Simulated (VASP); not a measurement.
# Geometry relaxation of AlC₆ (part 2 of 5)

Continued. System: AlC₆ (Pm-3m, 7 atoms in the cell). Method: Kohn-Sham DFT of a periodic cell, PBE, VASP PAW PBE potentials, recommended, no spin polarisation (VASP 6.6.1); cutoff 600 eV, 4×4×4 k-mesh, Gaussian smearing of 0.1 eV. The structure was made by swapping elements on the sites of another compound; it need not be a known phase. It belongs to a series of runs on one base structure; here: species swapped into the CaB6 type (Pm-3m, No. 221).

Geometry of the input (Å; fractional positions):
```
4.5329  0.0000  0.0000
0.0000  4.5329  0.0000
0.0000  0.0000  4.5329
Al 0.0000  0.0000  0.0000
C  0.2017  0.5000  0.5000
C  0.5000  0.5000  0.7983
C  0.5000  0.5000  0.2017
C  0.5000  0.2017  0.5000
C  0.5000  0.7983  0.5000
C  0.7983  0.5000  0.5000
```

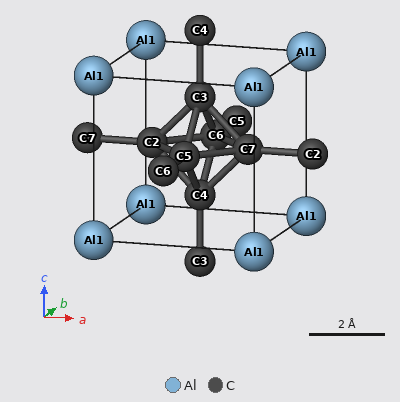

*The input geometry (ball-and-stick view of the cell of the calculation, seen slightly off an axis; bonded neighbours outside the cell are drawn too; atoms are numbered from 1 in the order of the input). An atom can appear more than once, as a periodic image.*

OSZICAR, continued
```
RMM:  10    -0.394244977098E+02   -0.19650E-05   -0.24113E-05   325   0.324E-02    0.380E-03
RMM:  11    -0.394244974376E+02    0.27218E-06   -0.61361E-06   266   0.168E-02
   5 F= -.39424497E+02 E0= -.39413698E+02  d E =-.282862E+01
       N       E                     dE             d eps       ncg     rms          rms(c)
DAV:   1    -0.413267239955E+02   -0.19022E+01   -0.53260E+01   382   0.598E+01    0.607E+00
RMM:   2    -0.404032609842E+02    0.92346E+00   -0.19332E+00   343   0.942E+00    0.321E+00
RMM:   3    -0.402641944562E+02    0.13907E+00   -0.12870E+00   347   0.640E+00    0.590E-01
RMM:   4    -0.402527403117E+02    0.11454E-01   -0.15100E-01   342   0.267E+00    0.466E-01
RMM:   5    -0.402526636900E+02    0.76622E-04   -0.48083E-02   373   0.114E+00    0.999E-02
RMM:   6    -0.402534857959E+02   -0.82211E-03   -0.89630E-03   360   0.496E-01    0.954E-02
RMM:   7    -0.402534256539E+02    0.60142E-04   -0.15794E-03   363   0.229E-01    0.225E-02
RMM:   8    -0.402534486993E+02   -0.23045E-04   -0.35761E-04   361   0.115E-01    0.130E-02
RMM:   9    -0.402534549088E+02   -0.62094E-05   -0.96836E-05   383   0.552E-02    0.284E-03
RMM:  10    -0.402534568927E+02   -0.19839E-05   -0.19302E-05   308   0.209E-02    0.212E-03
RMM:  11    -0.402534574870E+02   -0.59429E-06   -0.43255E-06   231   0.923E-03
   6 F= -.40253457E+02 E0= -.40240883E+02  d E =-.365758E+01
       N       E                     dE             d eps       ncg     rms          rms(c)
DAV:   1    -0.407144327532E+02   -0.46098E+00   -0.14868E+01   388   0.334E+01    0.337E+00
RMM:   2    -0.404336778572E+02    0.28075E+00   -0.66075E-01   341   0.542E+00    0.155E+00
RMM:   3    -0.404117800117E+02    0.21898E-01   -0.24838E-01   350   0.318E+00    0.434E-01
RMM:   4    -0.404084185369E+02    0.33615E-02   -0.26029E-02   346   0.123E+00    0.136E-01
RMM:   5    -0.404086127698E+02   -0.19423E-03   -0.69999E-03   364   0.542E-01    0.695E-02
RMM:   6    -0.404087115623E+02   -0.98792E-04   -0.11076E-03   361   0.230E-01    0.154E-02
RMM:   7    -0.404087344176E+02   -0.22855E-04   -0.24286E-04   371   0.104E-01    0.781E-03
RMM:   8    -0.404087375382E+02   -0.31205E-05   -0.49082E-05   346   0.450E-02    0.638E-03
RMM:   9    -0.404087380303E+02   -0.49215E-06   -0.12577E-05   282   0.219E-02    0.146E-03
RMM:  10    -0.404087380502E+02   -0.19921E-07   -0.29535E-06   223   0.985E-03
   7 F= -.40408738E+02 E0= -.40397076E+02  d E =-.381286E+01
       N       E                     dE             d eps       ncg     rms          rms(c)
DAV:   1    -0.404921818449E+02   -0.83444E-01   -0.12627E+00   420   0.960E+00    0.968E-01
RMM:   2    -0.404689141680E+02    0.23268E-01   -0.52454E-02   345   0.149E+00    0.474E-01
RMM:   3    -0.404665064374E+02    0.24077E-02   -0.27722E-02   346   0.965E-01    0.105E-01
RMM:   4    -0.404663996522E+02    0.10679E-03   -0.46841E-03   341   0.441E-01    0.809E-02
RMM:   5    -0.404661584441E+02    0.24121E-03   -0.13417E-03   351   0.220E-01    0.164E-02
RMM:   6    -0.404661997347E+02   -0.41291E-04   -0.40592E-04   365   0.113E-01    0.234E-02
RMM:   7    -0.404661960388E+02    0.36960E-05   -0.37185E-05   355   0.432E-02    0.143E-02
RMM:   8    -0.404661922124E+02    0.38263E-05   -0.26687E-05   339   0.292E-02    0.165E-03
RMM:   9    -0.404661922284E+02   -0.15970E-07   -0.31090E-06   232   0.127E-02
   8 F= -.40466192E+02 E0= -.40454314E+02  d E =-.387032E+01
       N       E                     dE             d eps       ncg     rms          rms(c)
DAV:   1    -0.409902402919E+02   -0.52405E+00   -0.16802E+01   343   0.331E+01    0.203E+00
RMM:   2    -0.409217935654E+02    0.68447E-01   -0.50027E-01   343   0.575E+00    0.982E-01
RMM:   3    -0.409146456294E+02    0.71479E-02   -0.18280E-01   350   0.287E+00    0.227E-01
RMM:   4    -0.409153529987E+02   -0.70737E-03   -0.28938E-02   351   0.114E+00    0.147E-01
RMM:   5    -0.409154592952E+02   -0.10630E-03   -0.66947E-03   357   0.557E-01    0.523E-02
RMM:   6    -0.409155905501E+02   -0.13125E-03   -0.12869E-03   368   0.224E-01    0.236E-02
RMM:   7    -0.409156042074E+02   -0.13657E-04   -0.20976E-04   361   0.101E-01    0.647E-03
RMM:   8    -0.409156067330E+02   -0.25255E-05   -0.46263E-05   343   0.433E-02    0.330E-03
RMM:   9    -0.409156074991E+02   -0.76609E-06   -0.12885E-05   280   0.234E-02    0.905E-04
RMM:  10    -0.409156076707E+02   -0.17164E-06   -0.30628E-06   230   0.112E-02
   9 F= -.40915608E+02 E0= -.40905154E+02  d E =-.449415E+00
       N       E                     dE             d eps       ncg     rms          rms(c)
DAV:   1    -0.409492912636E+02   -0.33684E-01   -0.19707E+00   347   0.116E+01    0.696E-01
RMM:   2    -0.409416556656E+02    0.76356E-02   -0.62136E-02   344   0.203E+00    0.351E-01
RMM:   3    -0.409407411162E+02    0.91455E-03   -0.21507E-02   347   0.984E-01    0.784E-02
RMM:   4    -0.409408499367E+02   -0.10882E-03   -0.34161E-03   351   0.392E-01    0.470E-02
RMM:   5    -0.409408787547E+02   -0.28818E-04   -0.75773E-04   360   0.187E-01    0.163E-02
RMM:   6    -0.409408914108E+02   -0.12656E-04   -0.12494E-04   361   0.708E-02    0.101E-02
RMM:   7    -0.409408936350E+02   -0.22242E-05   -0.23374E-05   332   0.325E-02    0.244E-03
RMM:   8    -0.409408939177E+02   -0.28268E-06   -0.46817E-06   243   0.137E-02
  10 F= -.40940894E+02 E0= -.40932481E+02  d E =-.474702E+00
       N       E                     dE             d eps       ncg     rms          rms(c)
DAV:   1    -0.413381012477E+02   -0.39721E+00   -0.29468E+00   430   0.138E+01    0.678E-01
RMM:   2    -0.413319786331E+02    0.61226E-02   -0.65483E-02   340   0.207E+00    0.401E-01
RMM:   3    -0.413293402507E+02    0.26384E-02   -0.24718E-02   342   0.111E+00    0.632E-02
RMM:   4    -0.413293727962E+02   -0.32546E-04   -0.25055E-03   346   0.408E-01    0.496E-02
RMM:   5    -0.413293931267E+02   -0.20330E-04   -0.66067E-04   351   0.178E-01    0.138E-02
RMM:   6    -0.413293999059E+02   -0.67792E-05   -0.14245E-04   361   0.757E-02    0.868E-03
RMM:   7    -0.413294021134E+02   -0.22075E-05   -0.24744E-05   331   0.324E-02    0.218E-03
RMM:   8    -0.413294026585E+02   -0.54512E-06   -0.61366E-06   263   0.150E-02
  11 F= -.41329403E+02 E0= -.41325000E+02  d E =-.388509E+00
       N       E                     dE             d eps       ncg     rms          rms(c)
DAV:   1    -0.420688960532E+02   -0.73949E+00   -0.26492E+01   406   0.404E+01    0.208E+00
RMM:   2    -0.419827955432E+02    0.86101E-01   -0.62092E-01   341   0.643E+00    0.120E+00
RMM:   3    -0.419541066288E+02    0.28689E-01   -0.28933E-01   344   0.363E+00    0.181E-01
RMM:   4    -0.419553239159E+02   -0.12173E-02   -0.33423E-02   356   0.139E+00    0.150E-01
RMM:   5    -0.419556258280E+02   -0.30191E-03   -0.73268E-03   351   0.602E-01    0.589E-02
RMM:   6    -0.419556726997E+02   -0.46872E-04   -0.21899E-03   361   0.275E-01    0.298E-02
RMM:   7    -0.419556981805E+02   -0.25481E-04   -0.37323E-04   368   0.121E-01    0.783E-03
RMM:   8    -0.419557080937E+02   -0.99131E-05   -0.99690E-05   364   0.575E-02    0.564E-03
RMM:   9    -0.419557097818E+02   -0.16881E-05   -0.29442E-05   345   0.325E-02    0.321E-03
RMM:  10    -0.419557094192E+02    0.36267E-06   -0.82163E-06   294   0.177E-02
  12 F= -.41955709E+02 E0= -.41953570E+02  d E =-.101482E+01
       N       E                     dE             d eps       ncg     rms          rms(c)
DAV:   1    -0.420260564475E+02   -0.70347E-01   -0.34813E+00   399   0.148E+01    0.800E-01
RMM:   2    -0.420114010719E+02    0.14655E-01   -0.85608E-02   343   0.239E+00    0.440E-01
RMM:   3    -0.420073099769E+02    0.40911E-02   -0.48547E-02   347   0.143E+00    0.678E-02
RMM:   4    -0.420074286383E+02   -0.11866E-03   -0.54139E-03   352   0.549E-01    0.424E-02
RMM:   5    -0.420075020524E+02   -0.73414E-04   -0.12549E-03   357   0.236E-01    0.257E-02
RMM:   6    -0.420074938677E+02    0.81847E-05   -0.36639E-04   353   0.115E-01    0.810E-03
RMM:   7    -0.420075011344E+02   -0.72667E-05   -0.83918E-05   368   0.519E-02    0.320E-03
RMM:   8    -0.420075028993E+02   -0.17649E-05   -0.15585E-05   320   0.222E-02    0.221E-03
RMM:   9    -0.420075035726E+02   -0.67326E-06   -0.53822E-06   283   0.135E-02
  13 F= -.42007504E+02 E0= -.42005434E+02  d E =-.106661E+01
       N       E                     dE             d eps       ncg     rms          rms(c)
DAV:   1    -0.420086049640E+02   -0.11021E-02   -0.95586E-02   381   0.246E+00    0.135E-01
RMM:   2    -0.420082018924E+02    0.40307E-03   -0.25136E-03   343   0.416E-01    0.731E-02
RMM:   3    -0.420080902949E+02    0.11160E-03   -0.13811E-03   347   0.245E-01    0.117E-02
RMM:   4    -0.420080963396E+02   -0.60447E-05   -0.17867E-04   355   0.941E-02    0.712E-03
RMM:   5    -0.420080995105E+02   -0.31709E-05   -0.38360E-05   359   0.404E-02    0.398E-03
RMM:   6    -0.420080993071E+02    0.20339E-06   -0.10313E-05   315   0.189E-02    0.140E-03
RMM:   7    -0.420080995822E+02   -0.27513E-06   -0.18610E-06   206   0.861E-03
  14 F= -.42008100E+02 E0= -.42006022E+02  d E =-.106721E+01
       N       E                     dE             d eps       ncg     rms          rms(c)
DAV:   1    -0.420912378250E+02   -0.83139E-01   -0.67846E-01   347   0.708E+00    0.531E-01
RMM:   2    -0.420868360040E+02    0.44018E-02   -0.17320E-02   340   0.104E+00    0.304E-01
RMM:   3    -0.420857423253E+02    0.10937E-02   -0.10176E-02   350   0.631E-01    0.443E-02
RMM:   4    -0.420857660375E+02   -0.23712E-04   -0.17371E-03   351   0.268E-01    0.324E-02
RMM:   5    -0.420857738998E+02   -0.78624E-05   -0.37444E-04   368   0.118E-01    0.104E-02
RMM:   6    -0.420857820462E+02   -0.81464E-05   -0.82080E-05   370   0.485E-02    0.704E-03
RMM:   7    -0.420857838195E+02   -0.17733E-05   -0.16059E-05   300   0.220E-02    0.185E-03
RMM:   8    -0.420857838172E+02    0.22769E-08   -0.27288E-06   225   0.106E-02
  15 F= -.42085784E+02 E0= -.42083676E+02  d E =-.776842E-01
       N       E                     dE             d eps       ncg     rms          rms(c)
DAV:   1    -0.421113668603E+02   -0.25583E-01   -0.55702E-01   347   0.638E+00    0.480E-01
RMM:   2    -0.421076593335E+02    0.37075E-02   -0.14439E-02   340   0.948E-01    0.274E-01
RMM:   3    -0.421067489755E+02    0.91036E-03   -0.86766E-03   350   0.580E-01    0.396E-02
RMM:   4    -0.421067723665E+02   -0.23391E-04   -0.14904E-03   350   0.247E-01    0.295E-02
RMM:   5    -0.421067811771E+02   -0.88106E-05   -0.33613E-04   368   0.110E-01    0.940E-03
RMM:   6    -0.421067894607E+02   -0.82836E-05   -0.83460E-05   374   0.456E-02    0.650E-03
RMM:   7    -0.421067903989E+02   -0.93817E-06   -0.79384E-06   275   0.198E-02
  16 F= -.42106790E+02 E0= -.42104638E+02  d E =-.986908E-01
       N       E                     dE             d eps       ncg     rms          rms(c)
DAV:   1    -0.421068131116E+02   -0.23651E-04   -0.96490E-04   425   0.267E-01    0.207E-02
RMM:   2    -0.421068065960E+02    0.65155E-05   -0.23606E-05   342   0.359E-02    0.116E-02
RMM:   3    -0.421068059058E+02    0.69020E-06   -0.13926E-05   338   0.227E-02    0.190E-03
RMM:   4    -0.421068059130E+02   -0.71448E-08   -0.16064E-06   190   0.941E-03
  17 F= -.42106806E+02 E0= -.42104655E+02  d E =-.987063E-01
       N       E                     dE             d eps       ncg     rms          rms(c)
DAV:   1    -0.421078593102E+02   -0.10534E-02   -0.19621E-02   410   0.111E+00    0.658E-02
RMM:   2    -0.421077522227E+02    0.10709E-03   -0.51571E-04   344   0.177E-01    0.353E-02
RMM:   3    -0.421077263921E+02    0.25831E-04   -0.28782E-04   347   0.110E-01    0.491E-03
RMM:   4    -0.421077274115E+02   -0.10194E-05   -0.31693E-05   348   0.426E-02    0.331E-03
RMM:   5    -0.421077282419E+02   -0.83039E-06   -0.81610E-06   294   0.185E-02
  18 F= -.42107728E+02 E0= -.42105574E+02  d E =-.922329E-03
       N       E                     dE             d eps       ncg     rms          rms(c)
DAV:   1    -0.421087598579E+02   -0.10324E-02   -0.62350E-02   391   0.198E+00    0.116E-01
RMM:   2    -0.421084352162E+02    0.32464E-03   -0.16815E-03   344   0.326E-01    0.628E-02
RMM:   3    -0.421083532738E+02    0.81942E-04   -0.94430E-04   348   0.199E-01    0.895E-03
RMM:   4    -0.421083570002E+02   -0.37264E-05   -0.11314E-04   351   0.779E-02    0.596E-03
RMM:   5    -0.421083592013E+02   -0.22011E-05   -0.27135E-05   341   0.337E-02    0.257E-03
RMM:   6    -0.421083593516E+02   -0.15027E-06   -0.64412E-06   262   0.153E-02
  19 F= -.42108359E+02 E0= -.42106197E+02  d E =-.155344E-02
```

Parts of OUTCAR
```
SYSTEM = AlC6
   PREC = Accurate
   ENCUT = 600
   EDIFF = 1E-6
   ISMEAR = 0
   LREAL = .FALSE.
   LASPH = .TRUE.
   NELM = 100
   ISIF = 3
   GGA = PE
   IBRION = 2
   NSW = 90
   EDIFFG = -0.04

 ion  position               nearest neighbor table
   1  0.000  0.000  0.000-
   2  0.202  0.500  0.500-   7 1.83   4 1.91   5 1.91   6 1.91   3 1.91
   3  0.500  0.500  0.798-   4 1.83   2 1.91   5 1.91   6 1.91   7 1.91
   4  0.500  0.500  0.202-   3 1.83   2 1.91   5 1.91   6 1.91   7 1.91
   5  0.500  0.202  0.500-   6 1.83   3 1.91   4 1.91   2 1.91   7 1.91
   6  0.500  0.798  0.500-   5 1.83   3 1.91   4 1.91   2 1.91   7 1.91
   7  0.798  0.500  0.500-   2 1.83   3 1.91   4 1.91   5 1.91   6 1.91

  LATTYP: Found a simple cubic cell.
 ALAT       =     4.5328788500

  Lattice vectors:

 A1 = (   4.5328788500,   0.0000000000,   0.0000000000)
 A2 = (   0.0000000000,   4.5328788500,   0.0000000000)
 A3 = (   0.0000000000,   0.0000000000,   4.5328788500)

Analysis of symmetry for initial positions (statically):
=====================================================================
 Subroutine PRICEL returns:
 Original cell was already a primitive cell.

 Routine SETGRP: Setting up the symmetry group for a
 simple cubic supercell.

 Subroutine GETGRP returns: Found 48 space group operations
 (whereof 48 operations were pure point group operations)
 out of a pool of 48 trial point group operations.

The static configuration has the point symmetry O_h .

Analysis of symmetry for dynamics (positions and initial velocities):
=====================================================================
 Subroutine PRICEL returns:
 Original cell was already a primitive cell.

 Routine SETGRP: Setting up the symmetry group for a
 simple cubic supercell.

 Subroutine GETGRP returns: Found 48 space group operations
 (whereof 48 operations were pure point group operations)
 out of a pool of 48 trial point group operations.

The dynamic configuration has the point symmetry O_h .

 Subroutine INISYM returns: Found 48 space group operations
 (whereof 48 operations are pure point group operations),
 and found     1 'primitive' translations

----------------------------------------------------------------------------------------

                                     Primitive cell

  volume of cell :      93.1370

  direct lattice vectors                    reciprocal lattice vectors
     4.532878850  0.000000000  0.000000000     0.220610352  0.000000000  0.000000000
     0.000000000  4.532878850  0.000000000     0.000000000  0.220610352  0.000000000
     0.000000000  0.000000000  4.532878850     0.000000000  0.000000000  0.220610352

  length of vectors
     4.532878850  4.532878850  4.532878850     0.220610352  0.220610352  0.220610352

  position of ions in fractional coordinates (direct lattice)
     0.000000000  0.000000000  0.000000000
     0.201684500  0.500000000  0.500000000
     0.500000000  0.500000000  0.798315500
     0.500000000  0.500000000  0.201684500
     0.500000000  0.201684500  0.500000000
     0.500000000  0.798315500  0.500000000
     0.798315500  0.500000000  0.500000000

  ion indices of the primitive-cell ions
   primitive index   ion index
                 1           1
                 2           2
                 3           3
                 4           4
                 5           5
                 6           6
                 7           7

----------------------------------------------------------------------------------------

 KPOINTS: regular mesh

Automatic generation of k-mesh.
 Grid dimensions read from file:
 generate k-points for:    4    4    4

 Generating k-lattice:

  Cartesian coordinates                     Fractional coordinates (reciprocal lattice)
     0.055152588  0.000000000  0.000000000     0.250000000  0.000000000  0.000000000
     0.000000000  0.055152588  0.000000000     0.000000000  0.250000000  0.000000000
     0.000000000  0.000000000  0.055152588     0.000000000  0.000000000  0.250000000

  Length of vectors
     0.055152588  0.055152588  0.055152588

  Shift w.r.t. Gamma in fractional coordinates (k-lattice)
     0.000000000  0.000000000  0.000000000

 Subroutine IBZKPT returns following result:
 ===========================================

 Found     10 irreducible k-points:

 Following reciprocal coordinates:
            Coordinates               Weight
  0.000000  0.000000  0.000000      1.000000
  0.250000  0.000000  0.000000      6.000000
  0.500000  0.000000  0.000000      3.000000
  0.250000  0.250000  0.000000     12.000000
  0.500000  0.250000  0.000000     12.000000
  0.500000  0.500000  0.000000      3.000000
  0.250000  0.250000  0.250000      8.000000
  0.500000  0.250000  0.250000     12.000000
  0.500000  0.500000  0.250000      6.000000
  0.500000  0.500000  0.500000      1.000000
   k-points           NKPTS =     10   k-points in BZ     NKDIM =     10   number of bands    NBANDS=     17
   number of dos      NEDOS =    301   number of ions     NIONS =      7
   total plane-waves  NPLWV =  46656
   dimension x,y,z NGX =    36 NGY =   36 NGZ =   36
   dimension x,y,z NGXF=    72 NGYF=   72 NGZF=   72
   ions per type =               1   6
   NGX,Y,Z   is equivalent  to a cutoff of  13.20, 13.20, 13.20 a.u.
   NGXF,Y,Z  is equivalent  to a cutoff of  26.41, 26.41, 26.41 a.u.
 SYSTEM =  AlC6
   PREC   = accura    normal or accurate (medium, high low for compatibility)
   ISTART =      0    job   : 0-new  1-cont  2-samecut
   ICHARG =      2    charge: 1-file 2-atom 10-const
   ISPIN  =      1    spin polarized calculation?
   LNONCOLLINEAR =      F non collinear calculations
   LSORBIT =      F    spin-orbit coupling
   LASPH  =      T    aspherical Exc in radial PAW
   ENCUT  =  600.0 eV  44.10 Ry    6.64 a.u.   9.05  9.05  9.05*2*pi/ulx,y,z
   NELM   =    100;   NELMIN=  2; NELMDL= -5     # of ELM steps
   EDIFF  = 0.1E-05   stopping-criterion for ELM
   LREAL  =      F    real-space projection
   EDIFFG = -.4E-01   stopping-criterion for IOM
   NSW    =     90    number of steps for IOM
   IBRION =      2    ionic relax: 0-MD 1-quasi-New 2-CG
   NFREE  =      1    steps in history (QN), initial steepest desc. (CG)
   ISIF   =      3    stress and relaxation
   ISYM   =      2    0-nonsym 1-usesym 2-fastsym
   POTIM  = 0.5000    time-step for ionic-motion
   TEBEG  =    0.0;   TEEND  =   0.0 temperature during run
   PSTRESS=    0.0 pullay stress
   NELECT =      27.0000    total number of electrons
   NUPDOWN=      -1.0000    fix difference up-down
   EMIN   =  10.00;   EMAX   =-10.00  energy-range for DOS
   EFERMI =   0.00;   METHOD = LEGACY
   ISMEAR =     0;   SIGMA  =   0.10  broadening in eV -4-tet -1-fermi 0-gaus
   EFERMI_NEDOS =   21; number of points for ismear=-14 and -15
   IALGO  =     68    algorithm
   IMIX   =      4    mixing-type and parameters
     AMIX     =   0.40;   BMIX     =  1.00
     AMIX_MAG =   1.60;   BMIX_MAG =  1.00
  volume/ion in A,a.u.               =      13.31        89.79
  Fermi-wavevector in a.u.,A,eV,Ry     =   1.083483  2.047485 15.972352  1.173935
  Thomas-Fermi vector in A             =   2.219550
   LORBIT       =      0    0 simple, 1 ext, 2 COOP (PROOUT), +10 PAW based schemes
   GGA     = PE    functional components
   LHFCALC =     F    Hartree Fock is set to
   AEXX    =    0.0000 exact exchange contribution
   IVDW    =     0    specifies the selected vdW correction
   LEPSILON=     F    determine dielectric tensor
   LRPA    =     F    only Hartree local field effects (RPA)
```

(Continued in part 3 of 5.)

Cost: the PBE cell relaxation behind this (7 atoms in its input) needed 3.1 min (wall time) on one MPI rank of Intel Xeon Platinum 8559C (Emerald Rapids). The command was `mpirun -np 1 vasp_std > vasp.out`. The host was shared, so the time is rough.

A closer look at the VASP input:

The output of the VASP run above holds a warning:

```
Your highest band is occupied at some k-points! Unless you are
performing a calculation for an insulator or semiconductor, without
unoccupied bands, you have included TOO FEW BANDS!! Please increase
the parameter NBANDS in file INCAR to ensure that the highest band
is unoccupied at all k-points. It is always recommended to include
a few unoccupied bands to accelerate the convergence of
molecular-dynamics runs (even for insulators or semiconductors),
since the presence of unoccupied bands improves wavefunction
prediction and helps to suppress 'band-crossings'.
```

With 17 bands the highest one wasn't always empty. A run without an empty band can't tell whether further states should be occupied, and if they should, its results are off.

So the calculation was run again with this line in the INCAR, and nothing else changed:

```
NBANDS = 24
```

The warning no longer appears.

|  | first run | second run |
| --- | --- | --- |
| energy per atom, σ → 0 (eV) | -6.0152 | -6.0152 |

Here the values hardly move, which could only be known by checking.

Both runs used VASP 6.6.1, the later one in a build with local bug fixes. The second took 142 s on one core of an Intel Xeon 6975P-C, on a shared host.
